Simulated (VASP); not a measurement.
# Potential calculation, with input and output: InGaSbAs (part 2 of 2)

InGaSbAs (interface cell, 8 atoms in the cell); Kohn-Sham DFT of a periodic cell, LDA, VASP PAW LDA potentials, recommended, no spin polarisation (VASP 6.6.1); cutoff 220 eV, 3×2×2 k-mesh, Gaussian smearing of 0.05 eV. 

Geometry of the input (Å; fractional positions):
```
4.3290  0.0000  0.0000
0.0000  6.1222  0.0000
-0.0000  0.0000  8.6581
Ga 0.0000  0.0000  0.0000
Ga 0.5000  0.5000  0.2514
Sb -0.0000  0.2500  0.2514
Sb 0.5000  0.7500  0.0000
In -0.0000  0.0000  0.5027
In 0.5000  0.5000  0.7514
As -0.0000  0.2500  0.7514
As 0.5000  0.7500  0.5027
```

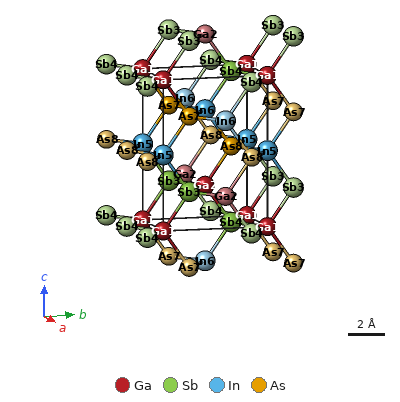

*The input geometry (ball-and-stick view of the cell of the calculation, seen slightly off an axis; neighbours outside the cell are drawn fainter; atoms are numbered from 1 in the order of the input).*

**Parts of OUTCAR, continued**
```
 k-point     1 :       0.0000    0.0000    0.0000
  band No.  band energies     occupation
      1     -10.9481      2.00000
      2     -10.9149      2.00000
      3     -10.9074      2.00000
      4     -10.9020      2.00000
      5     -10.9012      2.00000
      6     -10.8994      2.00000
      7     -10.8911      2.00000
      8     -10.8739      2.00000
      9     -10.8687      2.00000
     10     -10.8580      2.00000
     11     -10.2537      2.00000
     12     -10.2392      2.00000
     13     -10.2113      2.00000
     14     -10.1302      2.00000
     15     -10.1164      2.00000
     16     -10.1022      2.00000
     17     -10.0764      2.00000
     18     -10.0531      2.00000
     19     -10.0416      2.00000
     20     -10.0293      2.00000
     21      -7.3093      2.00000
     22      -6.0121      2.00000
     23      -5.8260      2.00000
     24      -4.9775      2.00000
     25      -2.0610      2.00000
     26      -0.9477      2.00000
     27      -0.8643      2.00000
     28       1.3415      2.00000
     29       1.3706      2.00000
     30       1.9366      2.00000
     31       1.9428      2.00000
     32       3.2230      2.00000
     33       3.2277      2.00000
     34       4.0189      2.00000
     35       4.3126      1.64282
     36       4.3364      1.19504
     37       4.3379      1.16214
     38       5.5744      0.00000
     39       5.6351      0.00000
     40       6.4317      0.00000
     41       6.6097      0.00000
     42       7.5151      0.00000
     43       7.5365      0.00000

 k-point     2 :       0.3333    0.0000    0.0000
  band No.  band energies     occupation
      1     -10.9452      2.00000
      2     -10.9386      2.00000
      3     -10.9090      2.00000
      4     -10.9054      2.00000
      5     -10.9002      2.00000
      6     -10.8956      2.00000
      7     -10.8877      2.00000
      8     -10.8765      2.00000
      9     -10.8645      2.00000
     10     -10.8573      2.00000
     11     -10.2518      2.00000
     12     -10.2473      2.00000
     13     -10.1985      2.00000
     14     -10.1627      2.00000
     15     -10.1115      2.00000
     16     -10.1052      2.00000
     17     -10.0586      2.00000
     18     -10.0558      2.00000
     19     -10.0413      2.00000
     20     -10.0345      2.00000
     21      -6.6410      2.00000
     22      -5.7408      2.00000
     23      -5.2887      2.00000
     24      -4.8895      2.00000
     25      -2.0055      2.00000
     26      -1.6279      2.00000
     27      -1.2984      2.00000
     28       0.4233      2.00000
     29       0.8472      2.00000
     30       1.7815      2.00000
     31       1.7912      2.00000
     32       1.9529      2.00000
     33       1.9596      2.00000
     34       2.4694      2.00000
     35       2.5822      2.00000
     36       3.8536      2.00000
     37       5.7415      0.00000
     38       6.0075      0.00000
     39       6.0318      0.00000
     40       6.3454      0.00000
     41       6.5061      0.00000
     42       6.5893      0.00000
     43       8.2528      0.00000

 k-point     3 :       0.0000    0.5000    0.0000
  band No.  band energies     occupation
      1     -10.9398      2.00000
      2     -10.9379      2.00000
      3     -10.9157      2.00000
      4     -10.9146      2.00000
      5     -10.9127      2.00000
      6     -10.9118      2.00000
      7     -10.8837      2.00000
      8     -10.8812      2.00000
      9     -10.8654      2.00000
     10     -10.8625      2.00000
     11     -10.2604      2.00000
     12     -10.2451      2.00000
     13     -10.1719      2.00000
     14     -10.1659      2.00000
     15     -10.1265      2.00000
     16     -10.1137      2.00000
     17     -10.0704      2.00000
     18     -10.0571      2.00000
     19     -10.0403      2.00000
     20     -10.0282      2.00000
     21      -6.5867      2.00000
     22      -6.5747      2.00000
     23      -5.6656      2.00000
     24      -5.6539      2.00000
     25      -1.7448      2.00000
     26      -1.7396      2.00000
     27       0.4101      2.00000
     28       0.4120      2.00000
     29       2.8170      2.00000
     30       2.8210      2.00000
     31       2.8232      2.00000
     32       2.8234      2.00000
     33       3.2876      2.00000
     34       3.2886      2.00000
     35       3.2961      2.00000
     36       3.2970      2.00000
     37       4.7120      0.00000
     38       4.7296      0.00000
     39       6.0795      0.00000
     40       6.0927      0.00000
     41       6.9370      0.00000
     42       6.9413      0.00000
     43       8.4190      0.00000

 k-point     4 :       0.3333    0.5000    0.0000
  band No.  band energies     occupation
      1     -10.9362      2.00000
      2     -10.9347      2.00000
      3     -10.9059      2.00000
      4     -10.9043      2.00000
      5     -10.8991      2.00000
      6     -10.8953      2.00000
      7     -10.8734      2.00000
      8     -10.8708      2.00000
      9     -10.8656      2.00000
     10     -10.8628      2.00000
     11     -10.2485      2.00000
     12     -10.2411      2.00000
     13     -10.1892      2.00000
     14     -10.1775      2.00000
     15     -10.1192      2.00000
     16     -10.1112      2.00000
     17     -10.0558      2.00000
     18     -10.0501      2.00000
     19     -10.0422      2.00000
     20     -10.0377      2.00000
     21      -6.1425      2.00000
     22      -6.1289      2.00000
     23      -5.1453      2.00000
     24      -5.1304      2.00000
     25      -1.7932      2.00000
     26      -1.7868      2.00000
     27      -1.1036      2.00000
     28      -1.0989      2.00000
     29       1.1016      2.00000
     30       1.1047      2.00000
     31       2.1514      2.00000
     32       2.1540      2.00000
     33       2.8969      2.00000
     34       2.8978      2.00000
     35       3.1612      2.00000
     36       3.1645      2.00000
     37       5.4574      0.00000
     38       5.4654      0.00000
     39       7.2952      0.00000
     40       7.3037      0.00000
     41       8.0119      0.00000
     42       8.0730      0.00000
     43       8.3412      0.00000

 k-point     5 :       0.0000    0.0000    0.5000
  band No.  band energies     occupation
      1     -10.9432      2.00000
      2     -10.9152      2.00000
      3     -10.9079      2.00000
      4     -10.9067      2.00000
      5     -10.9018      2.00000
      6     -10.9012      2.00000
      7     -10.8876      2.00000
      8     -10.8758      2.00000
      9     -10.8643      2.00000
     10     -10.8548      2.00000
     11     -10.2518      2.00000
     12     -10.2389      2.00000
     13     -10.2147      2.00000
     14     -10.1298      2.00000
     15     -10.1165      2.00000
     16     -10.1018      2.00000
     17     -10.0760      2.00000
     18     -10.0533      2.00000
     19     -10.0403      2.00000
     20     -10.0278      2.00000
     21      -7.0717      2.00000
     22      -6.6847      2.00000
     23      -5.4787      2.00000
     24      -4.8068      2.00000
     25      -2.0222      2.00000
     26      -1.6824      2.00000
     27       0.9422      2.00000
     28       0.9661      2.00000
     29       1.1410      2.00000
     30       1.4266      2.00000
     31       2.2953      2.00000
     32       2.3219      2.00000
     33       3.0944      2.00000
     34       3.1056      2.00000
     35       4.0167      2.00000
     36       4.1245      2.00000
     37       5.8235      0.00000
     38       5.8723      0.00000
     39       5.9832      0.00000
     40       6.1139      0.00000
     41       7.6127      0.00000
     42       7.8564      0.00000
     43       7.9668      0.00000

 k-point     6 :       0.3333    0.0000    0.5000
  band No.  band energies     occupation
      1     -10.9442      2.00000
      2     -10.9386      2.00000
      3     -10.9119      2.00000
      4     -10.9076      2.00000
      5     -10.9013      2.00000
      6     -10.8956      2.00000
      7     -10.8841      2.00000
      8     -10.8806      2.00000
      9     -10.8694      2.00000
     10     -10.8657      2.00000
     11     -10.2538      2.00000
     12     -10.2476      2.00000
     13     -10.2000      2.00000
     14     -10.1621      2.00000
     15     -10.1118      2.00000
     16     -10.1060      2.00000
     17     -10.0593      2.00000
     18     -10.0567      2.00000
     19     -10.0429      2.00000
     20     -10.0356      2.00000
     21      -6.4511      2.00000
     22      -6.0505      2.00000
     23      -5.3802      2.00000
     24      -4.7298      2.00000
     25      -2.0608      2.00000
     26      -1.6841      2.00000
     27      -0.1878      2.00000
     28      -0.1747      2.00000
     29       1.1330      2.00000
     30       1.2505      2.00000
     31       1.5611      2.00000
     32       1.6041      2.00000
     33       2.4506      2.00000
     34       2.4888      2.00000
     35       2.5939      2.00000
     36       2.6023      2.00000
     37       5.7475      0.00000
     38       5.9424      0.00000
     39       6.7719      0.00000
     40       7.0068      0.00000
     41       7.6099      0.00000
     42       7.7456      0.00000
     43       7.9783      0.00000

 k-point     7 :       0.0000    0.5000    0.5000
  band No.  band energies     occupation
      1     -10.9302      2.00000
      2     -10.9281      2.00000
      3     -10.9165      2.00000
      4     -10.9134      2.00000
      5     -10.9060      2.00000
      6     -10.9032      2.00000
      7     -10.8798      2.00000
      8     -10.8774      2.00000
      9     -10.8650      2.00000
     10     -10.8621      2.00000
     11     -10.2585      2.00000
     12     -10.2430      2.00000
     13     -10.1703      2.00000
     14     -10.1648      2.00000
     15     -10.1267      2.00000
     16     -10.1139      2.00000
     17     -10.0694      2.00000
     18     -10.0562      2.00000
     19     -10.0400      2.00000
     20     -10.0278      2.00000
     21      -6.4752      2.00000
     22      -6.4578      2.00000
     23      -5.8710      2.00000
     24      -5.8541      2.00000
     25      -0.9668      2.00000
     26      -0.9463      2.00000
     27      -0.3929      2.00000
     28      -0.3734      2.00000
     29       2.6454      2.00000
     30       2.6727      2.00000
     31       2.7420      2.00000
     32       2.7711      2.00000
     33       3.0081      2.00000
     34       3.0253      2.00000
     35       3.0503      2.00000
     36       3.0655      2.00000
     37       5.7986      0.00000
     38       5.8078      0.00000
     39       6.1363      0.00000
     40       6.1482      0.00000
     41       7.6319      0.00000
     42       7.6640      0.00000
     43       8.1854      0.00000

 k-point     8 :       0.3333    0.5000    0.5000
  band No.  band energies     occupation
      1     -10.9385      2.00000
      2     -10.9373      2.00000
      3     -10.9094      2.00000
      4     -10.9079      2.00000
      5     -10.8953      2.00000
      6     -10.8920      2.00000
      7     -10.8751      2.00000
      8     -10.8725      2.00000
      9     -10.8663      2.00000
     10     -10.8635      2.00000
     11     -10.2502      2.00000
     12     -10.2428      2.00000
     13     -10.1883      2.00000
     14     -10.1770      2.00000
     15     -10.1192      2.00000
     16     -10.1111      2.00000
     17     -10.0561      2.00000
     18     -10.0505      2.00000
     19     -10.0425      2.00000
     20     -10.0381      2.00000
     21      -6.0519      2.00000
     22      -6.0338      2.00000
     23      -5.3304      2.00000
     24      -5.3113      2.00000
     25      -1.5222      2.00000
     26      -1.5118      2.00000
     27      -0.9949      2.00000
     28      -0.9822      2.00000
     29       1.2321      2.00000
     30       1.2382      2.00000
     31       1.3247      2.00000
     32       1.3335      2.00000
     33       2.9457      2.00000
     34       2.9611      2.00000
     35       3.0324      2.00000
     36       3.0444      2.00000
     37       6.2687      0.00000
     38       6.2840      0.00000
     39       6.7194      0.00000
     40       6.7292      0.00000
     41       8.5206      0.00000
     42       8.5391      0.00000
     43       9.3239      0.00000

------------------------ aborting loop because EDIFF is reached ----------------------------------------

  FORCE on cell =-STRESS in cart. coord.  units (eV):
  Direction    XX          YY          ZZ          XY          YZ          ZX
  --------------------------------------------------------------------------------------
  -------------------------------------------------------------------------------------
  Total       -9.6040511    -11.9001410     -9.6946536      0.0000000      0.1389000      0.0000000
  in kB      -67.0573343    -83.0890761    -67.6899383      0.0000000      0.9698263      0.0000000
  external PRESSURE =     -72.6121162 kB  Pullay stress =       0.0000000 kB

 VOLUME and BASIS-vectors are now :
 -----------------------------------------------------------------------------
  energy-cutoff  :      220.00
  volume of cell :      229.47
      direct lattice vectors                 reciprocal lattice vectors
     4.329025080  0.000000000  0.000000000     0.230998893  0.000000000  0.000000000
     0.000000000  6.122165980  0.000000000     0.000000000  0.163340883  0.000000000
     0.000000000  0.000000000  8.658119157     0.000000000  0.000000000  0.115498526

 POSITION                                       TOTAL-FORCE (eV/Angst)
 -----------------------------------------------------------------------------------
      0.00000      0.00000      0.00000         0.000000      0.511633     -0.581197
      2.16451      3.06108      2.17623         0.000000      0.519381      0.611569
      0.00000      1.53054      2.17623         0.000000      0.646387     -0.884275
      2.16451      4.59162      0.00000         0.000000      0.740579      1.040184
      0.00000      0.00000      4.35246         0.000000     -0.656187      0.853875
      2.16451      3.06108      6.50529         0.000000     -0.740771     -0.989860
      0.00000      1.53054      6.50529         0.000000     -0.503208      0.618213
      2.16451      4.59162      4.35246         0.000000     -0.517814     -0.668510
 -----------------------------------------------------------------------------------
    total drift:                                0.000000      0.000082     -0.002623

  FREE ENERGIE OF THE ION-ELECTRON SYSTEM (eV)
  ---------------------------------------------------
  free  energy   TOTEN  =       -34.2124567443 eV

  energy  without entropy=      -34.2063358835  energy(sigma->0) =      -34.20939631
```

**CONTCAR**
```
InGaSbAs
   1.00000000000000
     4.3290250800000001    0.0000000000000000    0.0000000000000000
     0.0000000000000000    6.1221659800000001    0.0000000000000000
     0.0000000000000000    0.0000000000000000    8.6581191574999998
  Ga              Sb              In              As
     2     2     2     2
Direct
     0.0000000000000000    0.0000000000000000    0.0000000000000000
     0.5000000000000000    0.5000000000000000    0.2513513843000013
     0.0000000000000000    0.2500000000000000    0.2513513843000013
     0.5000000000000000    0.7500000000000000    0.0000000000000000
     0.0000000000000000    0.0000000000000000    0.5027027686000025
     0.5000000000000000    0.5000000000000000    0.7513513843000013
     0.0000000000000000    0.2500000000000000    0.7513513843000013
     0.5000000000000000    0.7500000000000000    0.5027027686000025

  0.00000000E+00  0.00000000E+00  0.00000000E+00
  0.00000000E+00  0.00000000E+00  0.00000000E+00
  0.00000000E+00  0.00000000E+00  0.00000000E+00
  0.00000000E+00  0.00000000E+00  0.00000000E+00
  0.00000000E+00  0.00000000E+00  0.00000000E+00
  0.00000000E+00  0.00000000E+00  0.00000000E+00
  0.00000000E+00  0.00000000E+00  0.00000000E+00
  0.00000000E+00  0.00000000E+00  0.00000000E+00
```

**Summary**

| quantity | value |
| --- | --- |
| outcome | converged |
| electrons treated | 72 |
| free energy | −34.2125 eV |
| Fermi energy of the self-consistent step | 4.345 eV |
| gap on the k-point mesh | none (metallic) |
| largest force (length of the vector) | 1.277 eV/Å |
| hardware | 2 threads of Intel Xeon @ 2.50GHz (Skylake/Cascade Lake), 96 GiB of memory available, shared host |
| wall time | 27 s (CPU time 52 s) |
| peak memory | 0.15 GiB |

**Remarks**

The k-point mesh may be coarse for a cell of this size, so the results may not be converged.

A closer look at the VASP input:

There is a fault in the input of the VASP run above. ENCUT = 220 eV lies below the default cutoff (ENMAX) of the Ga_d potential. An incomplete basis shows most in the stress, where it acts as a false pressure (Pulay stress), and so also in a relaxed cell. The usual choice for stresses is about 1.3 times the largest ENMAX.

The run was repeated with this line in the INCAR, all else as before:

```
ENCUT = 380
```

|  | first run | second run |
| --- | --- | --- |
| pressure (GPa) | -7.26 | -0.93 |
| largest force on an atom (eV/Å) | 1.277 | 1.272 |

With the change the pressure rises by 6.33 GPa. As far as this setting goes, the second run's values are the better ones. The other settings and the input cell are as before, and weren't tested.

Both runs used VASP 6.6.1, the later one in a build with local bug fixes that don't change this comparison. The second took 60 s on one core of an Intel Xeon 6975P-C, on a shared host.

The run was launched with:

```sh
cat potpaw_LDA.64/Ga_d/POTCAR potpaw_LDA.64/Sb/POTCAR potpaw_LDA.64/In_d/POTCAR potpaw_LDA.64/As/POTCAR > POTCAR
mpirun -np 2 vasp_std > vasp.out
```
